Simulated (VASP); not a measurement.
Geometry relaxation of Be3ZnTe4 (part 3 of 4)

Continued. System: Be3ZnTe4 (8 atoms in the cell). Method: Kohn-Sham DFT of a periodic cell, PBE, VASP PAW PBE potentials, recommended, no spin polarisation (VASP 6.6.1); cutoff 520 eV, 4×4×2 k-mesh, Gaussian smearing of 0.05 eV. The structure was built on a prototype by a generator; it need not be a known phase.

Geometry of the input (Å; fractional positions):
```
4.1344  -0.0248  -0.0655
-0.0248  4.0695  -0.0643
-0.1868  -0.1834  11.4759
Be 0.5110  0.5107  0.7411
Be 0.4984  0.4851  0.2520
Be 0.9931  0.9958  0.5023
Zn 0.0116  0.0193  0.0202
Te 0.0049  0.4553  0.8430
Te 0.4833  0.9267  0.1380
Te 0.5067  0.9840  0.6133
Te 0.0435  0.4573  0.3742
```

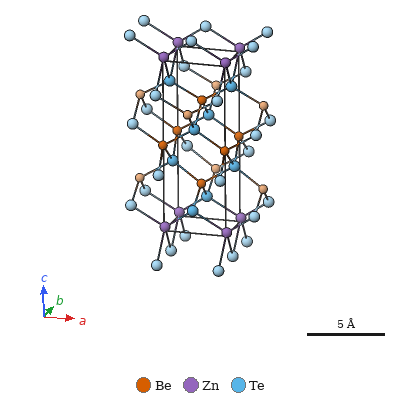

The input geometry (ball-and-stick view of the cell of the calculation, seen slightly off an axis; neighbours outside the cell are drawn fainter).

## Parts of OUTCAR, continued
```
 number of electron      42.0000053 magnetization

------------------------ aborting loop because EDIFF is reached ----------------------------------------

  FORCE on cell =-STRESS in cart. coord.  units (eV):
  Direction    XX          YY          ZZ          XY          YZ          ZX
  --------------------------------------------------------------------------------------
  -------------------------------------------------------------------------------------
  Total       -3.3607613     -1.3999608     -1.7965457      0.5309861      1.0578913     -1.2996054
  in kB      -26.5471538    -11.0584984    -14.1911817      4.1943380      8.3564406    -10.2657766
  external PRESSURE =     -17.2656113 kB  Pullay stress =       0.0000000 kB

 VOLUME and BASIS-vectors are now :
 -----------------------------------------------------------------------------
  energy-cutoff  :      520.00
  volume of cell :      202.83
      direct lattice vectors                 reciprocal lattice vectors
     4.244547166 -0.028618992  0.027440670     0.235616939  0.001748638 -0.001354378
    -0.030957692  4.098681697 -0.093803443     0.001610468  0.244118761  0.005492781
     0.069009361 -0.262942286 11.665858120    -0.000541273  0.001958810  0.085767579

 POSITION                                       TOTAL-FORCE (eV/Angst)
 -----------------------------------------------------------------------------------
      2.18304      1.85819      8.57787         0.155462     -0.300672     -0.044832
      2.15886      1.81798      2.96575         0.346201     -0.227626      0.196693
      4.24303      3.88674      5.76316         0.252545     -0.217138     -0.228152
      4.19934      0.03729      0.12403         0.472819     -0.548580     -0.655081
      0.09481      1.67073      9.88745        -0.205912      0.675243      0.437020
      2.13597      3.82611      1.56220        -0.419121      0.360933      0.008437
      2.15365      3.87130      7.09395        -0.056809      0.034353      0.075059
      0.12370      1.81355      4.32698        -0.545184      0.223487      0.210857
 -----------------------------------------------------------------------------------
    total drift:                                0.026495      0.001128     -0.000458

  FREE ENERGIE OF THE ION-ELECTRON SYSTEM (eV)
  ---------------------------------------------------
  free  energy   TOTEN  =       -27.5009608847 eV

  energy  without entropy=      -27.5009608847  energy(sigma->0) =      -27.50096088

 E-fermi :   4.8561     XC(G=0):  -8.9942

 val. band max:        4.6245873763   @ k =   0.0000   0.0000   0.0000
 cond. band min:       6.3752468884   @ k =   0.5000   0.5000   0.0000
 fundamental gap:      1.7506595121
 Fermi energy:         4.8560751806

 k-point     1 :       0.0000    0.0000    0.0000
  band No.  band energies     occupation
      1      -7.6481      2.00000
      2      -7.0259      2.00000
      3      -6.8575      2.00000
      4      -5.9634      2.00000
      5      -2.3940      2.00000
      6      -2.3879      2.00000
      7      -2.3399      2.00000
      8      -2.2995      2.00000
      9      -2.2089      2.00000
     10      -0.5730      2.00000
     11       1.3971      2.00000
     12       1.6976      2.00000
     13       1.7185      2.00000
     14       1.9172      2.00000
     15       2.5621      2.00000
     16       2.7232      2.00000
     17       3.0239      2.00000
     18       3.2348      2.00000
     19       4.3593      2.00000
     20       4.4508      2.00000
     21       4.6246      2.00000
     22       6.3773      0.00000
     23       6.8247      0.00000
     24       6.9743      0.00000
     25       7.2381      0.00000
     26       7.3451      0.00000

 k-point     2 :       0.2500    0.0000   -0.0000
  band No.  band energies     occupation
      1      -7.3120      2.00000
      2      -6.7958      2.00000
      3      -6.6581      2.00000
      4      -6.0257      2.00000
      5      -2.3943      2.00000
      6      -2.3814      2.00000
      7      -2.2933      2.00000
      8      -2.2527      2.00000
      9      -2.2263      2.00000
     10      -0.3489      2.00000
     11       0.0798      2.00000
     12       0.2373      2.00000
     13       0.8845      2.00000
     14       2.1925      2.00000
     15       2.2787      2.00000
     16       2.9309      2.00000
     17       3.0148      2.00000
     18       3.0547      2.00000
     19       3.3885      2.00000
     20       3.4343      2.00000
     21       4.3595      2.00000
     22       7.1428      0.00000
     23       7.7048      0.00000
     24       7.8229      0.00000
     25       8.0370      0.00000
     26       8.7572      0.00000

 k-point     3 :       0.5000    0.0000   -0.0000
  band No.  band energies     occupation
      1      -6.5481      2.00000
      2      -6.5398      2.00000
      3      -6.4772      2.00000
      4      -6.4605      2.00000
      5      -2.3827      2.00000
      6      -2.3569      2.00000
      7      -2.2576      2.00000
      8      -2.2380      2.00000
      9      -2.1879      2.00000
     10      -1.0028      2.00000
     11      -0.8272      2.00000
     12       0.2009      2.00000
     13       0.3044      2.00000
     14       1.3313      2.00000
     15       1.6076      2.00000
     16       3.1196      2.00000
     17       3.1276      2.00000
     18       3.1895      2.00000
     19       3.4659      2.00000
     20       3.4806      2.00000
     21       4.1031      2.00000
     22       6.8963      0.00000
     23       7.3241      0.00000
     24       7.9666      0.00000
     25       8.1473      0.00000
     26       8.8958      0.00000

 k-point     4 :       0.0000    0.2500    0.0000
  band No.  band energies     occupation
      1      -7.2898      2.00000
      2      -6.7757      2.00000
      3      -6.6239      2.00000
      4      -5.9875      2.00000
      5      -2.3944      2.00000
      6      -2.3807      2.00000
      7      -2.2867      2.00000
      8      -2.2536      2.00000
      9      -2.2292      2.00000
     10      -0.3212      2.00000
     11       0.1142      2.00000
     12       0.3161      2.00000
     13       0.9318      2.00000
     14       2.1019      2.00000
     15       2.2097      2.00000
     16       2.7980      2.00000
     17       2.9267      2.00000
     18       3.0927      2.00000
     19       3.2409      2.00000
     20       3.4612      2.00000
     21       4.2277      2.00000
     22       6.9380      0.00000
     23       7.5009      0.00000
     24       7.7162      0.00000
     25       7.8564      0.00000
     26       8.7209      0.00000

 k-point     5 :       0.2500    0.2500    0.0000
  band No.  band energies     occupation
      1      -6.9747      2.00000
      2      -6.5556      2.00000
      3      -6.4341      2.00000
      4      -5.9769      2.00000
      5      -2.3846      2.00000
      6      -2.3574      2.00000
      7      -2.2653      2.00000
      8      -2.2430      2.00000
      9      -2.2181      2.00000
     10      -0.2366      2.00000
     11       0.0898      2.00000
     12       0.2953      2.00000
     13       0.9278      2.00000
     14       1.2715      2.00000
     15       1.5239      2.00000
     16       1.5574      2.00000
     17       1.6461      2.00000
     18       2.8524      2.00000
     19       3.0124      2.00000
     20       3.2939      2.00000
     21       3.5433      2.00000
     22       7.1084      0.00000
     23       7.6120      0.00000
     24       8.2783      0.00000
     25       8.7680      0.00000
     26       9.3766      0.00000

 [... the levels of 14 k-points are left out ...]

 k-point    20 :       0.5000    0.5000    0.5000
  band No.  band energies     occupation
      1      -6.0561      2.00000
      2      -6.0269      2.00000
      3      -5.9999      2.00000
      4      -5.9954      2.00000
      5      -2.3471      2.00000
      6      -2.2910      2.00000
      7      -2.2723      2.00000
      8      -2.1679      2.00000
      9      -2.1610      2.00000
     10      -0.4945      2.00000
     11      -0.4434      2.00000
     12      -0.4050      2.00000
     13      -0.2359      2.00000
     14       1.3534      2.00000
     15       1.4328      2.00000
     16       1.5461      2.00000
     17       1.5834      2.00000
     18       1.6541      2.00000
     19       1.6978      2.00000
     20       1.8427      2.00000
     21       1.9545      2.00000
     22       7.0602      0.00000
     23       7.4661      0.00000
     24       7.5114      0.00000
     25       7.6022      0.00000
     26       7.7302      0.00000

[... ionic steps 4 to 17 ...]

--------------------------------------- Ionic step       18  -------------------------------------------

 number of electron      41.9999996 magnetization

------------------------ aborting loop because EDIFF is reached ----------------------------------------

  FORCE on cell =-STRESS in cart. coord.  units (eV):
  Direction    XX          YY          ZZ          XY          YZ          ZX
  --------------------------------------------------------------------------------------
  -------------------------------------------------------------------------------------
  Total       -0.0723547     -0.0510158     -0.0461724      0.0451449      0.0122634     -0.0163453
  in kB       -0.5927392     -0.4179287     -0.3782507      0.3698333      0.1004636     -0.1339027
  external PRESSURE =      -0.4629729 kB  Pullay stress =       0.0000000 kB

 VOLUME and BASIS-vectors are now :
 -----------------------------------------------------------------------------
  energy-cutoff  :      520.00
  volume of cell :      195.58
      direct lattice vectors                 reciprocal lattice vectors
     4.109392537 -0.002644413  0.001483197     0.243345128  0.000285734  0.000070245
    -0.004821943  4.106983755 -0.001553734     0.000156664  0.243487900  0.000060487
    -0.003341682 -0.002876568 11.588126305    -0.000031125  0.000032610  0.086295227

 POSITION                                       TOTAL-FORCE (eV/Angst)
 -----------------------------------------------------------------------------------
      2.07652      1.97214      8.54360         0.006653     -0.002593      0.021856
      2.07200      1.95450      2.99544         0.000425      0.008025      0.004339
      0.02972      4.00701      5.78147        -0.012416      0.022703     -0.055729
      0.01702      4.03911     11.55661        -0.011661     -0.018225      0.016416
      0.02182      1.98180      9.90565         0.008173     -0.013331      0.021891
      2.07208      4.01102      1.62192        -0.013254      0.002669      0.018476
      2.08406      4.02270      7.16163         0.005115     -0.011225     -0.019870
      0.01876      1.95445      4.38863         0.016964      0.011978     -0.007380
 -----------------------------------------------------------------------------------
    total drift:                                0.034866     -0.003022     -0.010168

  FREE ENERGIE OF THE ION-ELECTRON SYSTEM (eV)
  ---------------------------------------------------
  free  energy   TOTEN  =       -27.8271478331 eV

  energy  without entropy=      -27.8271478331  energy(sigma->0) =      -27.82714783

--------------------------------------- Ionic step       19  -------------------------------------------

 number of electron      42.0000000 magnetization

------------------------ aborting loop because EDIFF is reached ----------------------------------------

  FORCE on cell =-STRESS in cart. coord.  units (eV):
  Direction    XX          YY          ZZ          XY          YZ          ZX
  --------------------------------------------------------------------------------------
  -------------------------------------------------------------------------------------
  Total        0.0129480      0.1221804      0.0707947      0.0181427     -0.0079754      0.0607402
  in kB        0.1063265      1.0033213      0.5813521      0.1489845     -0.0654922      0.4987864
  external PRESSURE =       0.5636666 kB  Pullay stress =       0.0000000 kB

 VOLUME and BASIS-vectors are now :
 -----------------------------------------------------------------------------
  energy-cutoff  :      520.00
  volume of cell :      195.11
      direct lattice vectors                 reciprocal lattice vectors
     4.106609192 -0.000423590 -0.001698730     0.243510025  0.000154444  0.000258909
    -0.002600663  4.102834531 -0.001438521     0.000025163  0.243733969  0.000053994
    -0.012310558 -0.002564028 11.579902863     0.000035725  0.000030301  0.086356555

 POSITION                                       TOTAL-FORCE (eV/Angst)
 -----------------------------------------------------------------------------------
      2.07043      1.97175      8.53822        -0.002143     -0.015756      0.003714
      2.06934      1.95475      2.99184         0.000269      0.005653      0.006897
      0.02635      4.00469      5.77146        -0.005939      0.021412     -0.012393
      0.00988      4.03366     11.54870        -0.019086     -0.016393      0.029490
      0.01491      1.97870      9.90127         0.022441     -0.012141      0.004725
      2.07083      4.00827      1.62087        -0.003144      0.007143      0.003114
      2.07992      4.01783      7.15336         0.002244      0.005272     -0.003329
      0.01734      1.95485      4.38651         0.005359      0.004809     -0.032218
 -----------------------------------------------------------------------------------
    total drift:                                0.019754      0.001617      0.003137

  FREE ENERGIE OF THE ION-ELECTRON SYSTEM (eV)
  ---------------------------------------------------
  free  energy   TOTEN  =       -27.8274208100 eV

  energy  without entropy=      -27.8274208100  energy(sigma->0) =      -27.82742081

--------------------------------------- Ionic step       20  -------------------------------------------

 number of electron      42.0000004 magnetization

 Free energy of the ion-electron system (eV)
  ---------------------------------------------------
  ext. energy  EPLUGINS =         0.00000000
  ---------------------------------------------------
  free energy    TOTEN  =       -27.82781487 eV

  energy without entropy =      -27.82781487  energy(sigma->0) =      -27.82781487

 E-fermi :   4.6341     XC(G=0):  -8.9348

 val. band max:        4.3648034668   @ k =   0.0000   0.0000   0.0000
 cond. band min:       6.2918935708   @ k =   0.0000   0.0000   0.5000
 fundamental gap:      1.9270901040
 Fermi energy:         4.6340856527
```

(Continued in part 4 of 4.)

Timing: the PBE cell relaxation behind this (8 atoms in its input) took 7.1 min (wall time) on one MPI rank of Intel Xeon Platinum 8488C (Sapphire Rapids). Launch command: `mpirun -np 1 vasp_std > vasp.out`. The host was shared with other jobs, which can slow a run.

Follow-up:

The output of the VASP run above holds a warning:

```
You have a (more or less) 'small supercell' and for smaller cells
it is recommended to use the reciprocal-space projection scheme!
The real-space optimization is not efficient for small cells and it
is also less accurate ...
Therefore, set LREAL=.FALSE. in the INCAR file.
```

LREAL = Auto evaluates the projectors on a real-space grid. That approximation is meant to save time in large cells, and LREAL = .FALSE. avoids its error.

So the calculation was run again with this line in the INCAR, and nothing else changed:

```
LREAL = .FALSE.
```

The warning no longer appears.

|  | first run | second run |
| --- | --- | --- |
| energy per atom, σ → 0 (eV) | -3.4785 | -3.4779 |

Here the values hardly move, which could only be known by checking.

Both runs used VASP 6.6.1, the later one in a build with local bug fixes. The second took 295 s on one core of an Intel Xeon 6975P-C, on a shared host.
